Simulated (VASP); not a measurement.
Geometry relaxation of MgS (part 3 of 3)

Continued. System: MgS (slab, 8 atoms in the cell). Method: Kohn-Sham DFT of a periodic cell, PBE, VASP PAW PBE potentials, recommended, no spin polarisation (VASP 6.6.1); cutoff 230 eV, 7×7×1 k-mesh, Gaussian smearing of 0.03 eV. 

Geometry of the input (Å; fractional positions):
```
3.6666  0.0000  0.0000
0.0000  3.6666  0.0000
0.0000  0.0000  21.7780
Mg 0.0000  0.0000  0.3214
Mg 0.5000  0.5000  0.4405
Mg 0.0000  0.0000  0.5595
Mg 0.5000  0.5000  0.6786
S  0.5000  0.5000  0.3214
S  0.0000  0.0000  0.4405
S  0.5000  0.5000  0.5595
S  0.0000  0.0000  0.6786
```

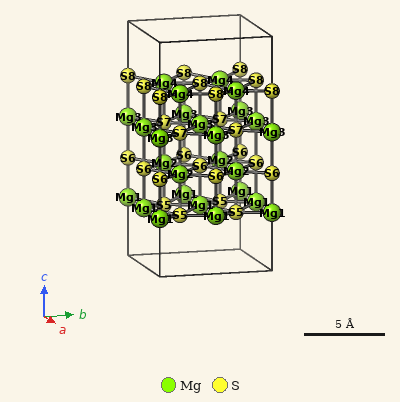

Fig. 1: The geometry at step 5, counting from 0 (ball-and-stick view of the 2 × 2 repeat of the cell, with the vacuum cut short, seen slightly off an axis; atoms are numbered from 1 in the order of the input).

### Parts of OUTCAR, continued
```
  FORCE on cell =-STRESS in cart. coord.  units (eV):
  Direction    XX          YY          ZZ          XY          YZ          ZX
  --------------------------------------------------------------------------------------
  -------------------------------------------------------------------------------------
  Total       -3.0195757     -3.0195757     -1.3344992      0.0000000      0.0000000      0.0000000
  in kB      -16.5237979    -16.5237979     -7.3026799      0.0000000      0.0000000      0.0000000
  external PRESSURE =     -13.4500919 kB  Pullay stress =       0.0000000 kB

 VOLUME and BASIS-vectors are now :
 -----------------------------------------------------------------------------
  energy-cutoff  :      230.00
  volume of cell :      292.78
      direct lattice vectors                 reciprocal lattice vectors
     3.666603220  0.000000000  0.000000000     0.272731992  0.000000000  0.000000000
     0.000000000  3.666603220  0.000000000     0.000000000  0.272731992  0.000000000
     0.000000000  0.000000000 21.778040000     0.000000000  0.000000000  0.045917814

 POSITION                                       TOTAL-FORCE (eV/Angst)
 -----------------------------------------------------------------------------------
      0.00000      3.66660      7.10352         0.000000      0.000000     -0.017135
      1.83330      1.83330      9.50254         0.000000     -0.000000     -0.000640
      0.00000      0.00000     12.27550         0.000000      0.000000      0.000640
      1.83330      1.83330     14.67452         0.000000     -0.000000      0.017135
      1.83330      1.83330      6.88099        -0.000000      0.000000     -0.012034
      0.00000      0.00000      9.61991        -0.000000      0.000000     -0.006912
      1.83330      1.83330     12.15813         0.000000     -0.000000      0.006912
      0.00000      0.00000     14.89705         0.000000     -0.000000      0.012034
 -----------------------------------------------------------------------------------
    total drift:                               -0.000000     -0.000000     -0.000000

  FREE ENERGIE OF THE ION-ELECTRON SYSTEM (eV)
  ---------------------------------------------------
  free  energy   TOTEN  =       -33.3199838282 eV

  energy  without entropy=      -33.3199838282  energy(sigma->0) =      -33.31998383

--------------------------------------- Ionic step       10  -------------------------------------------

 number of electron      31.9999997 magnetization

 dipolmoment           0.000000      0.000000     -0.000000 electrons x Angstroem

 Free energy of the ion-electron system (eV)
  ---------------------------------------------------
  ext. energy  EPLUGINS =         0.00000000
  ---------------------------------------------------
  free energy    TOTEN  =       -33.32022609 eV

  energy without entropy =      -33.32022609  energy(sigma->0) =      -33.32022609

 E-fermi :  -1.0008     XC(G=0):  -5.3107

 val. band max:       -1.1681667902   @ k =   0.1429   0.0000   0.0000
 cond. band min:       1.9624255116   @ k =   0.4286   0.4286   0.0000
 fundamental gap:      3.1305923018
 Fermi energy:        -1.0007658801

 k-point     1 :       0.0000    0.0000    0.0000
  band No.  band energies     occupation
      1     -13.5402      2.00000
      2     -12.9875      2.00000
      3     -12.4454      2.00000
      4     -12.1498      2.00000
      5      -4.8569      2.00000
      6      -3.7737      2.00000
      7      -2.5173      2.00000
      8      -2.5173      2.00000
      9      -2.4982      2.00000
     10      -2.0084      2.00000
     11      -2.0084      2.00000
     12      -1.5442      2.00000
     13      -1.5127      2.00000
     14      -1.5127      2.00000
     15      -1.1731      2.00000
     16      -1.1731      2.00000
     17       2.1352      0.00000
     18       2.1760      0.00000
     19       2.8148      0.00000
     20       3.5318      0.00000
     21       3.6409      0.00000

 k-point     2 :       0.1429    0.0000    0.0000
  band No.  band energies     occupation
      1     -13.4147      2.00000
      2     -12.8825      2.00000
      3     -12.3654      2.00000
      4     -12.1095      2.00000
      5      -4.7774      2.00000
      6      -4.0306      2.00000
      7      -3.1686      2.00000
      8      -3.0346      2.00000
      9      -2.4163      2.00000
     10      -2.3421      2.00000
     11      -2.2177      2.00000
     12      -1.9315      2.00000
     13      -1.6708      2.00000
     14      -1.4632      2.00000
     15      -1.2971      2.00000
     16      -1.1682      2.00000
     17       2.6651      0.00000
     18       2.7835      0.00000
     19       3.1018      0.00000
     20       3.8709      0.00000
     21       4.2537      0.00000

 k-point     3 :       0.2857    0.0000    0.0000
  band No.  band energies     occupation
      1     -13.0756      2.00000
      2     -12.6214      2.00000
      3     -12.1823      2.00000
      4     -12.0486      2.00000
      5      -4.9383      2.00000
      6      -4.8551      2.00000
      7      -4.1113      2.00000
      8      -3.8792      2.00000
      9      -3.3743      2.00000
     10      -2.4348      2.00000
     11      -2.1451      2.00000
     12      -1.7403      2.00000
     13      -1.6373      2.00000
     14      -1.5988      2.00000
     15      -1.3629      2.00000
     16      -1.2009      2.00000
     17       3.2748      0.00000
     18       3.4402      0.00000
     19       3.6211      0.00000
     20       4.2217      0.00000
     21       4.6888      0.00000

 k-point     4 :       0.4286    0.0000    0.0000
  band No.  band energies     occupation
      1     -12.6514      2.00000
      2     -12.4244      2.00000
      3     -12.0559      2.00000
      4     -12.0529      2.00000
      5      -5.4717      2.00000
      6      -5.4579      2.00000
      7      -4.8316      2.00000
      8      -4.6360      2.00000
      9      -3.1257      2.00000
     10      -2.3471      2.00000
     11      -2.0172      2.00000
     12      -1.7955      2.00000
     13      -1.6528      2.00000
     14      -1.5929      2.00000
     15      -1.3078      2.00000
     16      -1.3013      2.00000
     17       3.4128      0.00000
     18       3.8151      0.00000
     19       3.9955      0.00000
     20       4.6082      0.00000
     21       4.8069      0.00000

 k-point     5 :       0.1429    0.1429    0.0000
  band No.  band energies     occupation
      1     -13.2935      2.00000
      2     -12.7818      2.00000
      3     -12.2877      2.00000
      4     -12.0676      2.00000
      5      -4.6947      2.00000
      6      -4.0942      2.00000
      7      -3.2528      2.00000
      8      -3.2123      2.00000
      9      -2.9104      2.00000
     10      -2.6618      2.00000
     11      -2.3333      2.00000
     12      -2.2198      2.00000
     13      -2.0800      2.00000
     14      -1.6441      2.00000
     15      -1.4723      2.00000
     16      -1.2509      2.00000
     17       3.2922      0.00000
     18       3.2977      0.00000
     19       3.5826      0.00000
     20       4.4799      0.00000
     21       4.6528      0.00000

 [... the levels of 4 k-points are left out ...]

 k-point    10 :       0.4286    0.4286    0.0000
  band No.  band energies     occupation
      1     -12.1322      2.00000
      2     -12.0704      2.00000
      3     -11.6590      2.00000
      4     -11.6562      2.00000
      5      -4.9242      2.00000
      6      -4.9085      2.00000
      7      -4.4761      2.00000
      8      -4.3128      2.00000
      9      -3.9565      2.00000
     10      -3.5965      2.00000
     11      -3.2699      2.00000
     12      -2.9810      2.00000
     13      -2.8725      2.00000
     14      -2.8539      2.00000
     15      -2.0576      2.00000
     16      -1.9250      2.00000
     17       1.9624      0.00000
     18       2.0879      0.00000
     19       3.0795      0.00000
     20       3.1715      0.00000
     21       3.9670      0.00000

------------------------ aborting loop because EDIFF is reached ----------------------------------------

 vacuum level on the upper side and lower side of the slab       (xc-potential included)        -0.310        -0.310

  FORCE on cell =-STRESS in cart. coord.  units (eV):
  Direction    XX          YY          ZZ          XY          YZ          ZX
  --------------------------------------------------------------------------------------
  -------------------------------------------------------------------------------------
  Total       -3.0509733     -3.0509733     -1.4501035      0.0000000      0.0000000      0.0000000
  in kB      -16.6956131    -16.6956131     -7.9352930      0.0000000      0.0000000      0.0000000
  external PRESSURE =     -13.7755064 kB  Pullay stress =       0.0000000 kB

 VOLUME and BASIS-vectors are now :
 -----------------------------------------------------------------------------
  energy-cutoff  :      230.00
  volume of cell :      292.78
      direct lattice vectors                 reciprocal lattice vectors
     3.666603220  0.000000000  0.000000000     0.272731992  0.000000000  0.000000000
     0.000000000  3.666603220  0.000000000     0.000000000  0.272731992  0.000000000
     0.000000000  0.000000000 21.778040000     0.000000000  0.000000000  0.045917814

 POSITION                                       TOTAL-FORCE (eV/Angst)
 -----------------------------------------------------------------------------------
      3.66660      0.00000      7.09765         0.000000      0.000000     -0.008138
      1.83330      1.83330      9.50185         0.000000      0.000000     -0.004767
      0.00000      0.00000     12.27619         0.000000     -0.000000      0.004767
      1.83330      1.83330     14.68039        -0.000000     -0.000000      0.008138
      1.83330      1.83330      6.87705        -0.000000     -0.000000     -0.008681
      3.66660      0.00000      9.61643         0.000000      0.000000      0.003125
      1.83330      1.83330     12.16161         0.000000     -0.000000     -0.003125
      0.00000      0.00000     14.90099         0.000000     -0.000000      0.008681
 -----------------------------------------------------------------------------------
    total drift:                               -0.000000      0.000000     -0.000000

  FREE ENERGIE OF THE ION-ELECTRON SYSTEM (eV)
  ---------------------------------------------------
  free  energy   TOTEN  =       -33.3202260905 eV

  energy  without entropy=      -33.3202260905  energy(sigma->0) =      -33.32022609

 reached required accuracy - stopping structural energy minimisation

 vacuum level on the upper side and lower side of the slab         4.162         4.162
```

### CONTCAR
```
MgS
   1.00000000000000
     3.6666032199999998    0.0000000000000000    0.0000000000000000
     0.0000000000000000    3.6666032199999998    0.0000000000000000
     0.0000000000000000    0.0000000000000000   21.7780400000000007
  Mg              S
     4     4
Direct
     1.0000000000000000    0.0000000000000000    0.3259086298179799
     0.5000000000000000    0.5000000000000000    0.4363043777619590
     0.0000000000000000    0.0000000000000000    0.5636956222380411
     0.5000000000000000    0.5000000000000000    0.6740913701820204
     0.5000000000000000    0.5000000000000000    0.3157789466207837
     1.0000000000000000    0.0000000000000000    0.4415652600390991
     0.5000000000000000    0.5000000000000000    0.5584347399609010
     0.0000000000000000    0.0000000000000000    0.6842210533792162

  0.00000000E+00  0.00000000E+00  0.00000000E+00
  0.00000000E+00  0.00000000E+00  0.00000000E+00
  0.00000000E+00  0.00000000E+00  0.00000000E+00
  0.00000000E+00  0.00000000E+00  0.00000000E+00
  0.00000000E+00  0.00000000E+00  0.00000000E+00
  0.00000000E+00  0.00000000E+00  0.00000000E+00
  0.00000000E+00  0.00000000E+00  0.00000000E+00
  0.00000000E+00  0.00000000E+00  0.00000000E+00
```

### Trajectory as extended XYZ (Å, eV, eV/Å), 10 frames, from step=0 to step=9
```
8
Lattice="3.6666 0.0000 0.0000 0.0000 3.6666 0.0000 0.0000 0.0000 21.7780" Properties=species:S:1:pos:R:3:forces:R:3 step=0 energy=-33.17624
Mg    0.0000    0.0000    7.0000    0.0000   0.0000   0.5898
Mg    1.8333    1.8333    9.5927    0.0000   0.0000  -0.0573
Mg    0.0000    0.0000   12.1854    0.0000   0.0000   0.0573
Mg    1.8333    1.8333   14.7780    0.0000   0.0000  -0.5898
S     1.8333    1.8333    7.0000    0.0000   0.0000  -0.6514
S     0.0000    0.0000    9.5927    0.0000   0.0000  -0.0361
S     1.8333    1.8333   12.1854    0.0000   0.0000   0.0361
S     0.0000    0.0000   14.7780    0.0000   0.0000   0.6514
8
Lattice="3.6666 0.0000 0.0000 0.0000 3.6666 0.0000 0.0000 0.0000 21.7780" Properties=species:S:1:pos:R:3:forces:R:3 step=1 energy=-33.23860
Mg    3.6666    3.6666    7.0285    0.0000   0.0000   0.3902
Mg    1.8333    1.8333    9.5899    0.0000   0.0000  -0.1499
Mg    3.6666    0.0000   12.1881    0.0000   0.0000   0.1499
Mg    1.8333    1.8333   14.7496    0.0000   0.0000  -0.3902
S     1.8333    1.8333    6.9686    0.0000   0.0000  -0.4277
S     3.6666    3.6666    9.5909    0.0000   0.0000   0.0533
S     1.8333    1.8333   12.1871    0.0000   0.0000  -0.0533
S     0.0000    0.0000   14.8095    0.0000   0.0000   0.4277
8
Lattice="3.6666 0.0000 0.0000 0.0000 3.6666 0.0000 0.0000 0.0000 21.7780" Properties=species:S:1:pos:R:3:forces:R:3 step=2 energy=-33.28654
Mg    0.0000    0.0000    7.0846    0.0000   0.0000  -0.0479
Mg    1.8333    1.8333    9.5845    0.0000   0.0000  -0.3082
Mg    0.0000    0.0000   12.1936    0.0000   0.0000   0.3082
Mg    1.8333    1.8333   14.6935    0.0000   0.0000   0.0479
S     1.8333    1.8333    6.9066    0.0000   0.0000  -0.0079
S     0.0000    0.0000    9.5875    0.0000   0.0000   0.2709
S     1.8333    1.8333   12.1905    0.0000   0.0000  -0.2709
S     0.0000    0.0000   14.8714    0.0000   0.0000   0.0079
8
Lattice="3.6666 0.0000 0.0000 0.0000 3.6666 0.0000 0.0000 0.0000 21.7780" Properties=species:S:1:pos:R:3:forces:R:3 step=3 energy=-33.30456
Mg    3.6666    3.6666    7.0908    0.0000   0.0000  -0.0202
Mg    1.8333    1.8333    9.5628    0.0000   0.0000  -0.2373
Mg    0.0000    0.0000   12.2152    0.0000   0.0000   0.2373
Mg    1.8333    1.8333   14.6872    0.0000   0.0000   0.0202
S     1.8333    1.8333    6.8956    0.0000   0.0000   0.0184
S     3.6666    3.6666    9.6052    0.0000   0.0000   0.1128
S     1.8333    1.8333   12.1729    0.0000   0.0000  -0.1128
S     0.0000    0.0000   14.8825    0.0000   0.0000  -0.0184
8
Lattice="3.6666 0.0000 0.0000 0.0000 3.6666 0.0000 0.0000 0.0000 21.7780" Properties=species:S:1:pos:R:3:forces:R:3 step=4 energy=-33.31485
Mg    0.0000    0.0000    7.1005    0.0000   0.0000   0.0168
Mg    1.8333    1.8333    9.5297    0.0000   0.0000  -0.1250
Mg    0.0000    0.0000   12.2484    0.0000   0.0000   0.1250
Mg    1.8333    1.8333   14.6776    0.0000   0.0000  -0.0168
S     1.8333    1.8333    6.8787    0.0000   0.0000   0.0571
S     0.0000    0.0000    9.6322    0.0000   0.0000  -0.1288
S     1.8333    1.8333   12.1459    0.0000   0.0000   0.1288
S     0.0000    0.0000   14.8993    0.0000   0.0000  -0.0571
8
Lattice="3.6666 0.0000 0.0000 0.0000 3.6666 0.0000 0.0000 0.0000 21.7780" Properties=species:S:1:pos:R:3:forces:R:3 step=5 energy=-33.31914
Mg    3.6666    0.0000    7.1035    0.0000   0.0000  -0.0055
Mg    1.8333    1.8333    9.5131    0.0000   0.0000  -0.0472
Mg    0.0000    0.0000   12.2649    0.0000   0.0000   0.0472
Mg    1.8333    1.8333   14.6745    0.0000   0.0000   0.0055
S     1.8333    1.8333    6.8809    0.0000   0.0000   0.0146
S     3.6666    0.0000    9.6254    0.0000   0.0000  -0.0544
S     1.8333    1.8333   12.1527    0.0000   0.0000   0.0544
S     0.0000    0.0000   14.8971    0.0000   0.0000  -0.0146
8
Lattice="3.6666 0.0000 0.0000 0.0000 3.6666 0.0000 0.0000 0.0000 21.7780" Properties=species:S:1:pos:R:3:forces:R:3 step=6 energy=-33.31986
Mg    0.0000    0.0000    7.1054    0.0000   0.0000  -0.0200
Mg    1.8333    1.8333    9.5033    0.0000   0.0000  -0.0017
Mg    0.0000    0.0000   12.2747    0.0000   0.0000   0.0017
Mg    1.8333    1.8333   14.6727    0.0000   0.0000   0.0200
S     1.8333    1.8333    6.8822    0.0000   0.0000  -0.0118
S     0.0000    0.0000    9.6213    0.0000   0.0000  -0.0123
S     1.8333    1.8333   12.1567    0.0000   0.0000   0.0123
S     0.0000    0.0000   14.8958    0.0000   0.0000   0.0118
8
Lattice="3.6666 0.0000 0.0000 0.0000 3.6666 0.0000 0.0000 0.0000 21.7780" Properties=species:S:1:pos:R:3:forces:R:3 step=7 energy=-33.31986
Mg    3.6666    0.0000    7.1055    0.0000   0.0000  -0.0203
Mg    1.8333    1.8333    9.5028    0.0000   0.0000   0.0005
Mg    0.0000    0.0000   12.2753    0.0000   0.0000  -0.0005
Mg    1.8333    1.8333   14.6726    0.0000   0.0000   0.0203
S     1.8333    1.8333    6.8823    0.0000   0.0000  -0.0137
S     3.6666    0.0000    9.6211    0.0000   0.0000  -0.0106
S     1.8333    1.8333   12.1570    0.0000   0.0000   0.0106
S     0.0000    0.0000   14.8957    0.0000   0.0000   0.0137
8
Lattice="3.6666 0.0000 0.0000 0.0000 3.6666 0.0000 0.0000 0.0000 21.7780" Properties=species:S:1:pos:R:3:forces:R:3 step=8 energy=-33.31998
Mg    0.0000    3.6666    7.1035    0.0000   0.0000  -0.0171
Mg    1.8333    1.8333    9.5025    0.0000   0.0000  -0.0006
Mg    0.0000    0.0000   12.2755    0.0000   0.0000   0.0006
Mg    1.8333    1.8333   14.6745    0.0000   0.0000   0.0171
S     1.8333    1.8333    6.8810    0.0000   0.0000  -0.0120
S     0.0000    0.0000    9.6199    0.0000   0.0000  -0.0069
S     1.8333    1.8333   12.1581    0.0000   0.0000   0.0069
S     0.0000    0.0000   14.8970    0.0000   0.0000   0.0120
8
Lattice="3.6666 0.0000 0.0000 0.0000 3.6666 0.0000 0.0000 0.0000 21.7780" Properties=species:S:1:pos:R:3:forces:R:3 step=9 energy=-33.32023
Mg    3.6666    0.0000    7.0977    0.0000   0.0000  -0.0081
Mg    1.8333    1.8333    9.5019    0.0000   0.0000  -0.0048
Mg    0.0000    0.0000   12.2762    0.0000   0.0000   0.0048
Mg    1.8333    1.8333   14.6804    0.0000   0.0000   0.0081
S     1.8333    1.8333    6.8770    0.0000   0.0000  -0.0087
S     3.6666    0.0000    9.6164    0.0000   0.0000   0.0031
S     1.8333    1.8333   12.1616    0.0000   0.0000  -0.0031
S     0.0000    0.0000   14.9010    0.0000   0.0000   0.0087
```

### Results in brief

- outcome: converged
- electrons treated: 32
- free energy: −33.3202 eV
- Fermi energy: −1.001 eV
- gap on the k-point mesh: 3.13 eV
- final volume: 292.78 Å³
- largest force (length of the vector) at the end: 0.009 eV/Å
- wall time: 75 s (CPU time 2.4 min)
- peak memory: 0.15 GiB

Hardware used: 2 MPI ranks of AMD EPYC 7R43 (Zen 3). The host was shared with other jobs.

A closer look at the VASP input:

There is a fault in the input of the VASP run above. ENCUT = 230 eV lies below the default cutoff (ENMAX) of the S potential. An incomplete basis shows most in the stress, where it acts as a false pressure (Pulay stress), and so also in a relaxed cell. The usual choice for stresses is about 1.3 times the largest ENMAX.

So the calculation was run again with this line in the INCAR, and nothing else changed:

```
ENCUT = 340
```

|  | first run | second run |
| --- | --- | --- |
| pressure (GPa) | -1.38 | -0.55 |
| gap on the k mesh (eV) | 3.13 | 3.13 |

With the change the pressure rises by 0.83 GPa. As far as this setting goes, the second run's values are the better ones. The other settings and the input cell are as before, and weren't tested.

Both runs used VASP 6.6.1, the later one in a build with local bug fixes that don't change this comparison. The second took 227 s on one core of an Intel Xeon 6975P-C, on a shared host.

The run was launched with:

```sh
cat potpaw_PBE.64/Mg/POTCAR potpaw_PBE.64/S/POTCAR > POTCAR
mpirun -np 2 vasp_std > vasp.out
```
